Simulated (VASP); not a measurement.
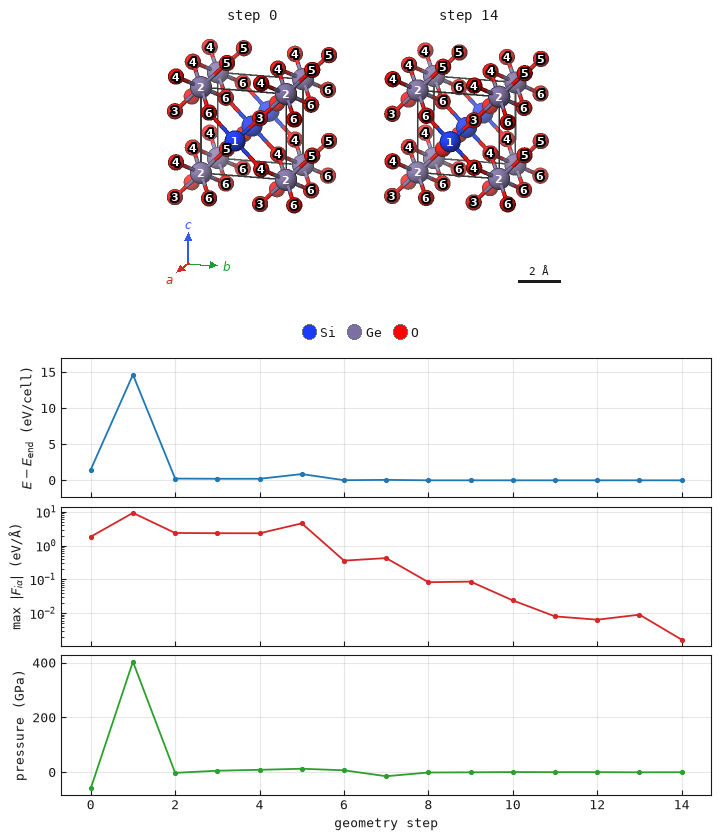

First and last geometry of a relaxation of solid SiGeO$_{4}$ (a generated structure, set up in Cmmm), with the history of the run. A ball-and-stick model of the cell of the calculation, seen slightly off an axis.

The run lets cell and atoms move.

Method: VASP 6.6.1, Kohn-Sham DFT of a periodic cell, LDA, VASP PAW LDA potentials, recommended.

Input file:
```
  PREC = Accurate
  ENCUT = 300
  EDIFF = 1E-6
  ISMEAR = 0
  SIGMA = 0.02
  LREAL = False
  LASPH = True
  NELM = 100
  ALGO = Normal
  ISIF = 3
  LWAVE = False
  LCHARG = False
  GGA = CA
  IBRION = 2
  NSW = 40
  EDIFFG = -0.01
  KPAR = 2
```

Launched with:
```bash
cat potpaw_LDA.64/Si/POTCAR potpaw_LDA.64/Ge_d/POTCAR potpaw_LDA.64/O/POTCAR > POTCAR
mpirun -np 2 vasp_std > vasp.out
```

Did the run converge, and what did it change?

Answer. It converged. The largest moves relative to the cell, 0.071 Å, are those of O4 and O6. O4 goes along [0 −1 1]. Si and Ge stay in place. The drawn cell changes as follows: a 2.790 → 2.695 Å (−3.4 %), b = c 4.280 → 4.098 Å (−4.3 %), α 90.0° → 89.8°; the volume changes by −11.5 %. Some distances before and after: Si1–O4 1.851 → 1.697 Å, Si1–O3 1.824 → 1.739 Å, Ge2–O3 1.851 → 1.805 Å, Ge2–O4 1.824 → 1.801 Å. Among the angles between lasting bonds that change: Ge2–O4–Ge2 99.8° → 96.9°, O4–Ge2–O4 99.8° → 96.9°, O4–Ge2–O6 80.2° → 83.1°. The space group stays Cmmm (No. 65). Over 14 geometry steps the energy falls by 1.475 eV per cell of the calculation. Largest force component: 1.8 eV/Å at the start, 0.0016 eV/Å at the end. The pressure goes from −59.46 to −0.01 GPa. At step 1 the optimiser overshot: the energy rose above the start, and later steps came back. The volume changes by over a tenth within one run on a fixed set of plane waves, so the end point should be relaxed again from the new cell.

```csv
step,"E − E(0), meV/atom","largest force component, eV/Å","pressure, GPa","volume, Å³/atom"
0,0.00,1.8430,-59.46,8.518
1,2195.29,9.3702,403.79,5.185
2,-205.46,2.3772,-2.35,7.616
3,-209.99,2.3447,5.46,7.515
4,-210.33,2.3298,8.80,7.474
5,-101.83,4.5866,12.69,7.440
6,-243.05,0.3606,7.01,7.463
7,-235.90,0.4283,-14.65,7.728
8,-245.72,0.0827,-0.99,7.552
9,-245.72,0.0861,-0.43,7.549
10,-245.83,0.0239,0.56,7.534
11,-245.85,0.0080,0.18,7.538
12,-245.85,0.0064,0.24,7.538
13,-245.85,0.0090,-0.38,7.545
14,-245.85,0.0016,-0.01,7.541
```

Run time: the LDA cell relaxation behind this (6 atoms in its input) took 60 s of wall time on 2 MPI ranks of AMD EPYC 7R13 (Zen 3). The host was shared, so the time is rough.

A closer look at the VASP input:

A setting needs another look in the VASP run above. ENCUT = 300 eV lies below the default cutoff (ENMAX) of the O potential. An incomplete basis shows most in the stress, where it acts as a false pressure (Pulay stress), and so also in a relaxed cell. The usual choice for stresses is about 1.3 times the largest ENMAX.

The run was repeated with this line in the INCAR, and nothing else changed:

```
ENCUT = 520
```

|  | first run | second run |
| --- | --- | --- |
| relaxed volume per atom (Å³) | 7.54 | 8.43 |
| relaxed length of the first cell vector (Å) | 2.695 | 2.770 |
| relaxed length of the second cell vector (Å) | 4.098 | 4.272 |
| relaxed length of the third cell vector (Å) | 4.098 | 4.272 |
| gap on the k mesh (eV) | 5.02 | 3.34 |

With the change the gap falls by 1.68 eV and the relaxed volume per atom grows by 0.89 Å³ (12 %). As far as this setting goes, the second run's values are the better ones. The other settings and the input cell are as before, and weren't tested. The table's cell vectors are those of the input file, which needn't be the axes named or drawn above.

Both runs used VASP 6.6.1, the later one in a build with local bug fixes that don't change this comparison. The second took 72 s on one core of an Intel Xeon 6975P-C, on a shared host.
